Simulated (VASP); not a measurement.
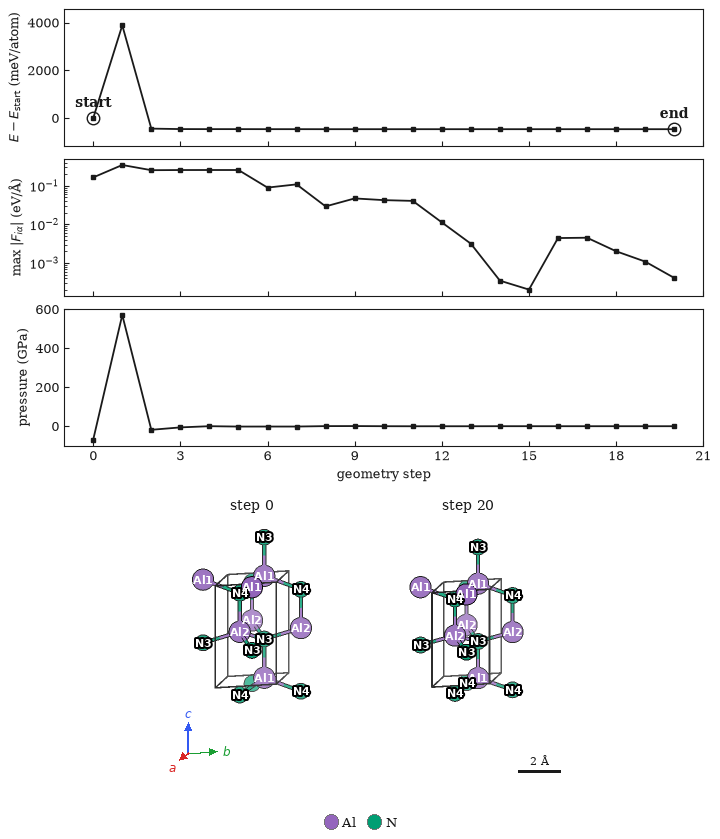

First and last geometry of a relaxation of solid AlN (set up in P6_3mc), with the history of the run. A ball-and-stick model of the cell of the calculation, seen slightly off an axis.

The run lets cell and atoms move.

Computed with Kohn-Sham DFT of a periodic cell, PBE, VASP PAW PBE potentials, recommended (VASP).

Input file:
```
ALGO = Normal
EDIFF = 1E-7
EDIFFG = -0.002
ENCUT = 200
GGA = PE
IBRION = 2
ISIF = 3
ISMEAR = 0
LASPH = True
LCHARG = False
LREAL = False
LWAVE = False
NELM = 60
NSW = 80
PREC = Accurate
SIGMA = 0.02
```

Launched with:
```bash
cat potpaw_PBE.64/Al/POTCAR potpaw_PBE.64/N/POTCAR > POTCAR
mpirun -np 1 vasp_std > vasp.out
```

### What do the curves and the structures tell?

It converged. The largest moves relative to the cell, 0.017 Å, are those of Al1, Al2, N3 and N4. N4 goes along +c. By element the largest moves are N 0.017 Å, Al 0.017 Å. Cell: a = b 3.113 → 2.927 Å (−6.0 %), c 4.981 → 4.613 Å (−7.4 %). Volume −18.1 %. Near-neighbour distances that change, for instance: Al1–N4 1.894 → 1.768 Å, Al1–N3 1.893 → 1.787 Å. The space group stays P6_3mc (No. 186). Over 20 geometry steps the energy falls by 465 meV per atom. Largest force component: 0.17 eV/Å at the start, 0.00041 eV/Å at the end. The pressure goes from −68.72 to 0.00 GPa. At step 1 the optimiser overshot: the energy rose above the start, and the next steps came back. The volume changes by over a tenth within one run on a fixed set of plane waves, so the end point should be relaxed again from the new cell.

```json
{"step": "0", "E − E(0), meV/atom": "0.00", "largest force component, eV/Å": "0.1652", "pressure, GPa": "-68.72", "volume, Å³/atom": "10.451"}
{"step": "1", "E − E(0), meV/atom": "3887.12", "largest force component, eV/Å": "0.3469", "pressure, GPa": "570.77", "volume, Å³/atom": "5.031"}
{"step": "2", "E − E(0), meV/atom": "-440.37", "largest force component, eV/Å": "0.2545", "pressure, GPa": "-18.39", "volume, Å³/atom": "8.934"}
{"step": "3", "E − E(0), meV/atom": "-459.75", "largest force component, eV/Å": "0.2568", "pressure, GPa": "-6.06", "volume, Å³/atom": "8.683"}
{"step": "4", "E − E(0), meV/atom": "-461.94", "largest force component, eV/Å": "0.2572", "pressure, GPa": "0.12", "volume, Å³/atom": "8.568"}
{"step": "5", "E − E(0), meV/atom": "-461.75", "largest force component, eV/Å": "0.2571", "pressure, GPa": "-1.80", "volume, Å³/atom": "8.603"}
{"step": "6", "E − E(0), meV/atom": "-463.36", "largest force component, eV/Å": "0.0900", "pressure, GPa": "-1.69", "volume, Å³/atom": "8.598"}
{"step": "7", "E − E(0), meV/atom": "-463.36", "largest force component, eV/Å": "0.1091", "pressure, GPa": "-1.68", "volume, Å³/atom": "8.597"}
{"step": "8", "E − E(0), meV/atom": "-464.50", "largest force component, eV/Å": "0.0293", "pressure, GPa": "0.50", "volume, Å³/atom": "8.553"}
{"step": "9", "E − E(0), meV/atom": "-464.52", "largest force component, eV/Å": "0.0472", "pressure, GPa": "0.77", "volume, Å³/atom": "8.548"}
{"step": "10", "E − E(0), meV/atom": "-464.61", "largest force component, eV/Å": "0.0426", "pressure, GPa": "0.04", "volume, Å³/atom": "8.560"}
{"step": "11", "E − E(0), meV/atom": "-464.62", "largest force component, eV/Å": "0.0407", "pressure, GPa": "-0.26", "volume, Å³/atom": "8.565"}
{"step": "12", "E − E(0), meV/atom": "-464.64", "largest force component, eV/Å": "0.0113", "pressure, GPa": "-0.17", "volume, Å³/atom": "8.563"}
{"step": "13", "E − E(0), meV/atom": "-464.64", "largest force component, eV/Å": "0.0032", "pressure, GPa": "-0.18", "volume, Å³/atom": "8.563"}
{"step": "14", "E − E(0), meV/atom": "-464.64", "largest force component, eV/Å": "0.0003", "pressure, GPa": "0.09", "volume, Å³/atom": "8.558"}
{"step": "15", "E − E(0), meV/atom": "-464.64", "largest force component, eV/Å": "0.0002", "pressure, GPa": "0.05", "volume, Å³/atom": "8.559"}
{"step": "16", "E − E(0), meV/atom": "-464.64", "largest force component, eV/Å": "0.0044", "pressure, GPa": "0.02", "volume, Å³/atom": "8.559"}
{"step": "17", "E − E(0), meV/atom": "-464.64", "largest force component, eV/Å": "0.0045", "pressure, GPa": "0.02", "volume, Å³/atom": "8.559"}
{"step": "18", "E − E(0), meV/atom": "-464.64", "largest force component, eV/Å": "0.0020", "pressure, GPa": "-0.02", "volume, Å³/atom": "8.560"}
{"step": "19", "E − E(0), meV/atom": "-464.64", "largest force component, eV/Å": "0.0011", "pressure, GPa": "-0.03", "volume, Å³/atom": "8.560"}
{"step": "20", "E − E(0), meV/atom": "-464.64", "largest force component, eV/Å": "0.0004", "pressure, GPa": "0.00", "volume, Å³/atom": "8.559"}
```

Cost: the PBE cell relaxation behind this (4 atoms in its input) needed 56 s of wall time on one MPI rank of Intel Xeon 6975P-C (Granite Rapids). The host was shared, so the time is rough.

Refining the calculation:

A setting needs another look in the VASP run above. ENCUT = 200 eV lies below the default cutoff (ENMAX) of the N potential. An incomplete basis shows most in the stress, where it acts as a false pressure (Pulay stress), and so also in a relaxed cell. The usual choice for stresses is about 1.3 times the largest ENMAX.

The run was repeated with this line in the INCAR, and nothing else changed:

```
ENCUT = 520
```

|  | first run | second run |
| --- | --- | --- |
| relaxed volume per atom (Å³) | 8.56 | 10.63 |
| relaxed length of the first cell vector (Å) | 2.927 | 3.129 |
| relaxed length of the third cell vector (Å) | 4.613 | 5.016 |
| gap on the k mesh (eV) | 5.11 | 4.06 |

With the change the relaxed volume per atom grows by 2.07 Å³ (24 %) and the gap falls by 1.05 eV. As far as this setting goes, the second run's values are the better ones. The other settings and the input cell are as before, and weren't tested.

Both runs used VASP 6.6.1, the later one in a build with local bug fixes that don't change this comparison. The second took 89 s on one core of an Intel Xeon Platinum 8375C, on a shared host.
